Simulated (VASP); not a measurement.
## Geometry relaxation of HfIn2Se5 (part 1 of 4)

HfIn2Se5 (P1, 8 atoms in the cell), computed with Kohn-Sham DFT of a periodic cell, PBE, VASP PAW PBE potentials, recommended, no spin polarisation (VASP 6.6.1).

The structure was built on a prototype by a generator; it need not be a known phase.

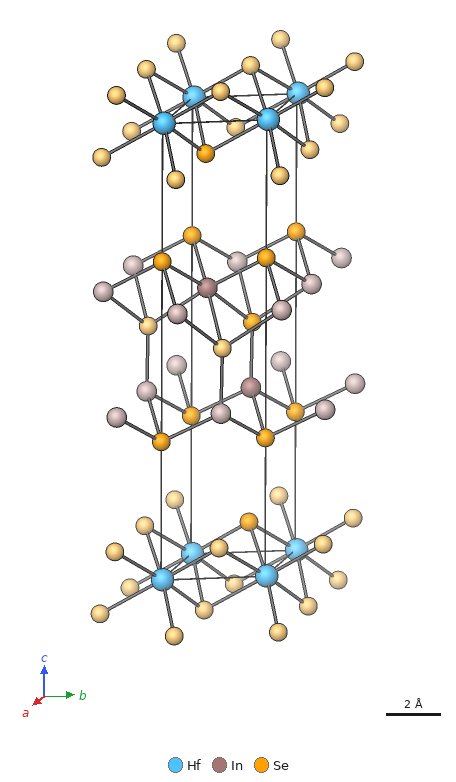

**Figure 1.** The input geometry (ball-and-stick view of the cell of the calculation, set on other vectors, seen slightly off an axis; neighbours outside the cell are drawn fainter). An atom can appear more than once, as a periodic image.

## INCAR
```
PREC = Normal ; ENCUT = 520
EDIFF = 1E-5 ; ISMEAR = 0
SIGMA = 0.05 ; LREAL = Auto
LASPH = True ; NELM = 80
ALGO = Fast ; ISIF = 3
LWAVE = False ; LCHARG = False
GGA = PE ; IBRION = 2
NSW = 110 ; EDIFFG = -0.03
ISYM = 0
```

## KPOINTS
```
Automatic mesh
0
Gamma
  5 5 1
```

## POSCAR
```
HfIn2Se5
1.0
    4.0229615200     -0.0465070100     -0.0534816600
   -2.0517575200      3.4471616800      0.0296919000
   -0.2378773400      0.0151563900     17.7209341300
Hf In Se
1 2 5
Direct
    0.0217034200      0.0306597700      0.0004670400
    0.6649612900      0.3311375400      0.6217292700
    0.3286982200      0.6702125300      0.3815117100
    0.9719431700      0.9782935000      0.6953962000
    0.6773667800      0.3514433000      0.4793253800
    0.9860469800      0.9902226000      0.3017882800
    0.3350732700      0.6547159300      0.0873077700
    0.6634605200      0.3161836900      0.9160195100
```

Launched with:
```bash
cat potpaw_PBE.64/Hf_pv/POTCAR potpaw_PBE.64/In_d/POTCAR potpaw_PBE.64/Se/POTCAR > POTCAR
mpirun -np 1 vasp_std > vasp.out
```

## OSZICAR
```
N       E                     dE             d eps       ncg     rms          rms(c)
DAV:   1     0.586362960475E+03    0.58636E+03   -0.29408E+04  1014   0.165E+03
DAV:   2     0.479856929087E+02   -0.53838E+03   -0.52222E+03  1066   0.409E+02
DAV:   3    -0.367630532440E+02   -0.84749E+02   -0.81832E+02  1281   0.165E+02
DAV:   4    -0.412069922639E+02   -0.44439E+01   -0.44018E+01  1197   0.388E+01
DAV:   5    -0.413937175934E+02   -0.18673E+00   -0.18654E+00  1405   0.860E+00    0.382E+01
RMM:   6    -0.388130278257E+02    0.25807E+01   -0.67642E+00  1245   0.910E+00    0.278E+01
RMM:   7    -0.395579818515E+02   -0.74495E+00   -0.10255E+01  1338   0.887E+00    0.594E+00
RMM:   8    -0.392869083660E+02    0.27107E+00   -0.68386E+00  1219   0.866E+00    0.301E+00
RMM:   9    -0.388568401655E+02    0.43007E+00   -0.45708E-01  1133   0.374E+00    0.174E+00
RMM:  10    -0.387841403182E+02    0.72700E-01   -0.66488E-01  1344   0.229E+00    0.142E+00
RMM:  11    -0.387857658853E+02   -0.16256E-02   -0.68751E-02  1389   0.103E+00    0.166E+00
RMM:  12    -0.387868965412E+02   -0.11307E-02   -0.21475E-02  1604   0.408E-01    0.174E+00
RMM:  13    -0.387864558515E+02    0.44069E-03   -0.17822E-03  1225   0.159E-01    0.169E+00
RMM:  14    -0.387899747993E+02   -0.35189E-02   -0.70361E-03  1249   0.174E-01    0.211E+00
RMM:  15    -0.388304604881E+02   -0.40486E-01   -0.40578E-01  1608   0.124E+00    0.390E+00
RMM:  16    -0.387854142057E+02    0.45046E-01   -0.43815E-02  1459   0.573E-01    0.208E+00
RMM:  17    -0.387822434605E+02    0.31707E-02   -0.74191E-03  1279   0.197E-01    0.158E+00
RMM:  18    -0.387823181895E+02   -0.74729E-04   -0.42521E-04  1125   0.791E-02    0.172E+00
RMM:  19    -0.387846481920E+02   -0.23300E-02   -0.12460E-03  1199   0.844E-02    0.212E+00
RMM:  20    -0.387677103565E+02    0.16938E-01   -0.28036E-02  1627   0.337E-01    0.136E+00
RMM:  21    -0.387670984786E+02    0.61188E-03   -0.23037E-03  1331   0.146E-01    0.151E+00
RMM:  22    -0.387651076108E+02    0.19909E-02   -0.30260E-03  1325   0.110E-01    0.117E+00
RMM:  23    -0.387635457313E+02    0.15619E-02   -0.49131E-03  1371   0.142E-01    0.580E-01
RMM:  24    -0.387633577208E+02    0.18801E-03   -0.17255E-03  1376   0.103E-01    0.138E-01
RMM:  25    -0.387635384240E+02   -0.18070E-03   -0.12769E-03  1239   0.752E-02    0.257E-01
RMM:  26    -0.387634080683E+02    0.13036E-03   -0.17868E-04  1035   0.444E-02    0.182E-01
RMM:  27    -0.387633724219E+02    0.35646E-04   -0.20536E-04  1027   0.330E-02    0.775E-02
RMM:  28    -0.387633759603E+02   -0.35384E-05   -0.14628E-05   566   0.189E-02
   1 F= -.38763376E+02 E0= -.38763376E+02  d E =-.387634E+02
       N       E                     dE             d eps       ncg     rms          rms(c)
DAV:   1    -0.390451338801E+02   -0.28176E+00   -0.14183E+01  1438   0.294E+01    0.492E+00
RMM:   2    -0.388628567871E+02    0.18228E+00   -0.68211E-01  1182   0.660E+00    0.212E+00
RMM:   3    -0.388195362861E+02    0.43321E-01   -0.28489E-01  1236   0.333E+00    0.549E-01
RMM:   4    -0.388243261136E+02   -0.47898E-02   -0.71541E-02  1413   0.168E+00    0.595E-01
RMM:   5    -0.388259715280E+02   -0.16454E-02   -0.17769E-02  1550   0.708E-01    0.694E-01
RMM:   6    -0.388260935149E+02   -0.12199E-03   -0.13405E-03  1433   0.238E-01    0.892E-01
RMM:   7    -0.388258613995E+02    0.23212E-03   -0.98546E-04  1050   0.224E-01    0.401E-01
RMM:   8    -0.388258727529E+02   -0.11353E-04   -0.87701E-04  1149   0.146E-01    0.232E-01
RMM:   9    -0.388258909080E+02   -0.18155E-04   -0.18047E-04  1303   0.781E-02    0.239E-01
RMM:  10    -0.388258752563E+02    0.15652E-04   -0.39044E-05   743   0.456E-02    0.199E-01
RMM:  11    -0.388258556203E+02    0.19636E-04   -0.26349E-05   663   0.401E-02    0.137E-01
RMM:  12    -0.388258365835E+02    0.19037E-04   -0.34380E-05   798   0.459E-02    0.888E-02
RMM:  13    -0.388258331239E+02    0.34596E-05   -0.13388E-05   589   0.246E-02
   2 F= -.38825833E+02 E0= -.38825833E+02  d E =-.624572E-01
       N       E                     dE             d eps       ncg     rms          rms(c)
DAV:   1    -0.388270444641E+02   -0.12079E-02   -0.59256E-02  1500   0.199E+00    0.310E-01
RMM:   2    -0.388262641281E+02    0.78034E-03   -0.28172E-03  1182   0.426E-01    0.133E-01
RMM:   3    -0.388260863673E+02    0.17776E-03   -0.12803E-03  1263   0.227E-01    0.359E-02
RMM:   4    -0.388261096280E+02   -0.23261E-04   -0.30318E-04  1290   0.106E-01    0.401E-02
RMM:   5    -0.388261154950E+02   -0.58671E-05   -0.65294E-05   807   0.495E-02
   3 F= -.38826115E+02 E0= -.38826115E+02  d E =-.627395E-01
       N       E                     dE             d eps       ncg     rms          rms(c)
DAV:   1    -0.388954722249E+02   -0.69363E-01   -0.58953E+00  1262   0.181E+01    0.236E+00
RMM:   2    -0.388594200155E+02    0.36052E-01   -0.25163E-01  1209   0.391E+00    0.954E-01
RMM:   3    -0.388495186661E+02    0.99013E-02   -0.76024E-02  1311   0.190E+00    0.306E-01
RMM:   4    -0.388501267225E+02   -0.60806E-03   -0.18984E-02  1427   0.826E-01    0.332E-01
RMM:   5    -0.388504662159E+02   -0.33949E-03   -0.38481E-03  1575   0.356E-01    0.383E-01
RMM:   6    -0.388504388025E+02    0.27413E-04   -0.29539E-04  1304   0.107E-01    0.449E-01
RMM:   7    -0.388503764920E+02    0.62311E-04   -0.15801E-04  1100   0.868E-02    0.284E-01
RMM:   8    -0.388503341159E+02    0.42376E-04   -0.74150E-04  1331   0.124E-01    0.326E-01
RMM:   9    -0.388502753686E+02    0.58747E-04   -0.70136E-05   987   0.672E-02    0.220E-01
RMM:  10    -0.388502440876E+02    0.31281E-04   -0.61417E-05   899   0.462E-02    0.141E-01
RMM:  11    -0.388502428302E+02    0.12574E-05   -0.13637E-05   592   0.255E-02
   4 F= -.38850243E+02 E0= -.38850243E+02  d E =-.241273E-01
       N       E                     dE             d eps       ncg     rms          rms(c)
DAV:   1    -0.388585605671E+02   -0.83165E-02   -0.96153E-01  1226   0.715E+00    0.975E-01
RMM:   2    -0.388527900167E+02    0.57706E-02   -0.43298E-02  1209   0.159E+00    0.387E-01
RMM:   3    -0.388512752606E+02    0.15148E-02   -0.13348E-02  1327   0.768E-01    0.126E-01
RMM:   4    -0.388513667049E+02   -0.91444E-04   -0.30961E-03  1414   0.332E-01    0.143E-01
RMM:   5    -0.388514193249E+02   -0.52620E-04   -0.59927E-04  1449   0.139E-01    0.164E-01
RMM:   6    -0.388514095951E+02    0.97298E-05   -0.48963E-05   806   0.494E-02
   5 F= -.38851410E+02 E0= -.38851410E+02  d E =-.252941E-01
       N       E                     dE             d eps       ncg     rms          rms(c)
DAV:   1    -0.388670561745E+02   -0.15637E-01   -0.19389E+00  1014   0.722E+00    0.126E+00
RMM:   2    -0.388629642108E+02    0.40920E-02   -0.99698E-02  1198   0.214E+00    0.652E-01
RMM:   3    -0.388595219570E+02    0.34423E-02   -0.26727E-02  1324   0.978E-01    0.275E-01
RMM:   4    -0.388595895404E+02   -0.67583E-04   -0.53488E-03  1516   0.450E-01    0.271E-01
RMM:   5    -0.388596694739E+02   -0.79933E-04   -0.61038E-04  1372   0.140E-01    0.173E-01
RMM:   6    -0.388595459208E+02    0.12355E-03   -0.32325E-04  1048   0.975E-02    0.527E-02
RMM:   7    -0.388595476172E+02   -0.16963E-05   -0.12447E-04  1146   0.616E-02    0.206E-02
RMM:   8    -0.388595493358E+02   -0.17187E-05   -0.18320E-05   612   0.300E-02
   6 F= -.38859549E+02 E0= -.38859549E+02  d E =-.813974E-02
       N       E                     dE             d eps       ncg     rms          rms(c)
DAV:   1    -0.388616452452E+02   -0.20976E-02   -0.34036E-01  1050   0.304E+00    0.527E-01
RMM:   2    -0.388609754717E+02    0.66977E-03   -0.17468E-02  1194   0.897E-01    0.269E-01
RMM:   3    -0.388604104123E+02    0.56506E-03   -0.47260E-03  1322   0.409E-01    0.109E-01
RMM:   4    -0.388604295139E+02   -0.19102E-04   -0.92231E-04  1508   0.186E-01    0.112E-01
RMM:   5    -0.388604424161E+02   -0.12902E-04   -0.10579E-04  1043   0.584E-02    0.791E-02
RMM:   6    -0.388604229089E+02    0.19507E-04   -0.58053E-05   876   0.440E-02    0.259E-02
RMM:   7    -0.388604224037E+02    0.50521E-06   -0.19441E-05   613   0.297E-02
   7 F= -.38860422E+02 E0= -.38860422E+02  d E =-.901281E-02
       N       E                     dE             d eps       ncg     rms          rms(c)
DAV:   1    -0.388627348716E+02   -0.23120E-02   -0.68601E-01  1118   0.463E+00    0.678E-01
RMM:   2    -0.388635942589E+02   -0.85939E-03   -0.32672E-02  1223   0.108E+00    0.301E-01
RMM:   3    -0.388637004096E+02   -0.10615E-03   -0.77693E-03  1350   0.531E-01    0.138E-01
RMM:   4    -0.388637908584E+02   -0.90449E-04   -0.14858E-03  1530   0.237E-01    0.145E-01
RMM:   5    -0.388638023774E+02   -0.11519E-04   -0.17850E-04  1204   0.725E-02    0.990E-02
RMM:   6    -0.388637851414E+02    0.17236E-04   -0.84846E-05   991   0.530E-02    0.833E-02
RMM:   7    -0.388637785959E+02    0.65455E-05   -0.43834E-05   732   0.404E-02
   8 F= -.38863779E+02 E0= -.38863779E+02  d E =-.335619E-02
       N       E                     dE             d eps       ncg     rms          rms(c)
DAV:   1    -0.388640990724E+02   -0.31393E-03   -0.28578E-01  1118   0.300E+00    0.461E-01
RMM:   2    -0.388644521929E+02   -0.35312E-03   -0.13841E-02  1234   0.700E-01    0.202E-01
RMM:   3    -0.388644997742E+02   -0.47581E-04   -0.32286E-03  1332   0.344E-01    0.823E-02
RMM:   4    -0.388645394275E+02   -0.39653E-04   -0.64717E-04  1510   0.158E-01    0.872E-02
RMM:   5    -0.388645441898E+02   -0.47623E-05   -0.77433E-05   909   0.486E-02
   9 F= -.38864544E+02 E0= -.38864544E+02  d E =-.412179E-02
       N       E                     dE             d eps       ncg     rms          rms(c)
DAV:   1    -0.388715780344E+02   -0.70386E-02   -0.87741E-01  1110   0.690E+00    0.101E+00
RMM:   2    -0.388675288939E+02    0.40491E-02   -0.45404E-02  1160   0.154E+00    0.429E-01
RMM:   3    -0.388662575007E+02    0.12714E-02   -0.12801E-02  1347   0.766E-01    0.126E-01
RMM:   4    -0.388664190263E+02   -0.16153E-03   -0.29937E-03  1449   0.336E-01    0.174E-01
RMM:   5    -0.388664799179E+02   -0.60892E-04   -0.61320E-04  1430   0.138E-01    0.233E-01
RMM:   6    -0.388664373108E+02    0.42607E-04   -0.12831E-04  1129   0.820E-02    0.208E-01
RMM:   7    -0.388664341976E+02    0.31132E-05   -0.99647E-05  1062   0.650E-02
  10 F= -.38866434E+02 E0= -.38866434E+02  d E =-.189001E-02
       N       E                     dE             d eps       ncg     rms          rms(c)
DAV:   1    -0.388665174140E+02   -0.80103E-04   -0.10175E-02  1230   0.711E-01    0.215E-01
RMM:   2    -0.388664060523E+02    0.11136E-03   -0.60318E-04  1146   0.188E-01    0.110E-01
RMM:   3    -0.388663797600E+02    0.26292E-04   -0.26083E-04  1252   0.110E-01    0.136E-02
RMM:   4    -0.388663830668E+02   -0.33068E-05   -0.40431E-05   762   0.475E-02
  11 F= -.38866383E+02 E0= -.38866383E+02  d E =-.183888E-02
       N       E                     dE             d eps       ncg     rms          rms(c)
DAV:   1    -0.388664178663E+02   -0.38106E-04   -0.20674E-03  1258   0.335E-01    0.567E-02
RMM:   2    -0.388664089087E+02    0.89575E-05   -0.10335E-04  1133   0.765E-02    0.257E-02
RMM:   3    -0.388664054502E+02    0.34585E-05   -0.31421E-05   629   0.395E-02
  12 F= -.38866405E+02 E0= -.38866405E+02  d E =-.186126E-02
       N       E                     dE             d eps       ncg     rms          rms(c)
DAV:   1    -0.388661620094E+02    0.24690E-03   -0.40288E-01  1118   0.356E+00    0.506E-01
RMM:   2    -0.388671318558E+02   -0.96985E-03   -0.20739E-02  1213   0.824E-01    0.221E-01
RMM:   3    -0.388673470877E+02   -0.21523E-03   -0.40994E-03  1393   0.380E-01    0.967E-02
RMM:   4    -0.388673956072E+02   -0.48519E-04   -0.71878E-04  1517   0.161E-01    0.109E-01
RMM:   5    -0.388674011311E+02   -0.55239E-05   -0.83780E-05   961   0.499E-02
  13 F= -.38867401E+02 E0= -.38867401E+02  d E =-.995681E-03
       N       E                     dE             d eps       ncg     rms          rms(c)
DAV:   1    -0.388668550942E+02    0.54051E-03   -0.26843E-01  1118   0.290E+00    0.477E-01
RMM:   2    -0.388673818007E+02   -0.52671E-03   -0.13820E-02  1219   0.681E-01    0.216E-01
RMM:   3    -0.388675169067E+02   -0.13511E-03   -0.29677E-03  1386   0.323E-01    0.745E-02
RMM:   4    -0.388675522129E+02   -0.35306E-04   -0.51525E-04  1478   0.137E-01    0.830E-02
RMM:   5    -0.388675572195E+02   -0.50067E-05   -0.64372E-05   879   0.455E-02
  14 F= -.38867557E+02 E0= -.38867557E+02  d E =-.115177E-02
       N       E                     dE             d eps       ncg     rms          rms(c)
DAV:   1    -0.388660077031E+02    0.15445E-02   -0.41862E-01  1014   0.296E+00    0.526E-01
RMM:   2    -0.388678742162E+02   -0.18665E-02   -0.21921E-02  1256   0.815E-01    0.244E-01
RMM:   3    -0.388682410792E+02   -0.36686E-03   -0.42378E-03  1467   0.370E-01    0.101E-01
RMM:   4    -0.388682776004E+02   -0.36521E-04   -0.55955E-04  1404   0.128E-01    0.111E-01
RMM:   5    -0.388682814831E+02   -0.38827E-05   -0.75132E-05   857   0.483E-02
  15 F= -.38868281E+02 E0= -.38868281E+02  d E =-.724264E-03
       N       E                     dE             d eps       ncg     rms          rms(c)
DAV:   1    -0.388679953281E+02    0.28227E-03   -0.81972E-02  1028   0.131E+00    0.295E-01
RMM:   2    -0.388683359927E+02   -0.34066E-03   -0.42212E-03  1263   0.366E-01    0.144E-01
RMM:   3    -0.388684082348E+02   -0.72242E-04   -0.93591E-04  1427   0.173E-01    0.417E-02
RMM:   4    -0.388684166186E+02   -0.83838E-05   -0.12684E-04  1066   0.624E-02    0.472E-02
RMM:   5    -0.388684173634E+02   -0.74480E-06   -0.16990E-05   623   0.281E-02
  16 F= -.38868417E+02 E0= -.38868417E+02  d E =-.860144E-03
       N       E                     dE             d eps       ncg     rms          rms(c)
DAV:   1    -0.388665895507E+02    0.18271E-02   -0.32876E-01  1014   0.262E+00    0.457E-01
RMM:   2    -0.388680436681E+02   -0.14541E-02   -0.17226E-02  1260   0.731E-01    0.209E-01
RMM:   3    -0.388683243391E+02   -0.28067E-03   -0.33379E-03  1449   0.329E-01    0.898E-02
RMM:   4    -0.388683561737E+02   -0.31835E-04   -0.46714E-04  1390   0.119E-01    0.100E-01
RMM:   5    -0.388683596020E+02   -0.34283E-05   -0.59206E-05   811   0.438E-02
  17 F= -.38868360E+02 E0= -.38868360E+02  d E =-.802382E-03
       N       E                     dE             d eps       ncg     rms          rms(c)
DAV:   1    -0.388677200710E+02    0.63610E-03   -0.13161E-01  1014   0.166E+00    0.326E-01
RMM:   2    -0.388683213743E+02   -0.60130E-03   -0.69641E-03  1253   0.462E-01    0.148E-01
RMM:   3    -0.388684461012E+02   -0.12473E-03   -0.13068E-03  1420   0.207E-01    0.417E-02
RMM:   4    -0.388684577314E+02   -0.11630E-04   -0.18056E-04  1182   0.759E-02    0.527E-02
RMM:   5    -0.388684583713E+02   -0.63992E-06   -0.22896E-05   651   0.315E-02
  18 F= -.38868458E+02 E0= -.38868458E+02  d E =-.901152E-03
```

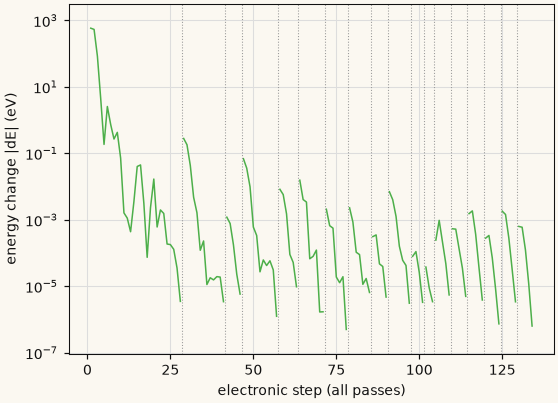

**Figure 2.** Convergence of the self-consistent field: energy change |dE| against the electronic step. Each stretch between dotted lines is the SCF of one geometry step of a relaxation. The 18 ionic steps take 3 to 28 electronic steps each. The density is held fixed in the first few steps, and dE rises again when its update begins.

Cost: the PBE cell relaxation behind this (8 atoms in its input) needed 6 min of wall time on one MPI rank of Intel Xeon 6975P-C (Granite Rapids). The host was shared, so the time is rough.

A closer look at the VASP input:

The output of the VASP run above holds a warning:

```
You have a (more or less) 'small supercell' and for smaller cells
it is recommended to use the reciprocal-space projection scheme!
The real-space optimization is not efficient for small cells and it
is also less accurate ...
Therefore, set LREAL=.FALSE. in the INCAR file.
```

LREAL = Auto evaluates the projectors on a real-space grid. That approximation is meant to save time in large cells, and LREAL = .FALSE. avoids its error.

The run was repeated with this line in the INCAR, and nothing else changed:

```
LREAL = .FALSE.
```

The warning no longer appears.

|  | first run | second run |
| --- | --- | --- |
| energy per atom, σ → 0 (eV) | -4.8586 | -4.8582 |

Here the values hardly move, which could only be known by checking.

Both runs used VASP 6.6.1, the later one in a build with local bug fixes. The second took 12 min on one core of an Intel Xeon 6975P-C, on a shared host.
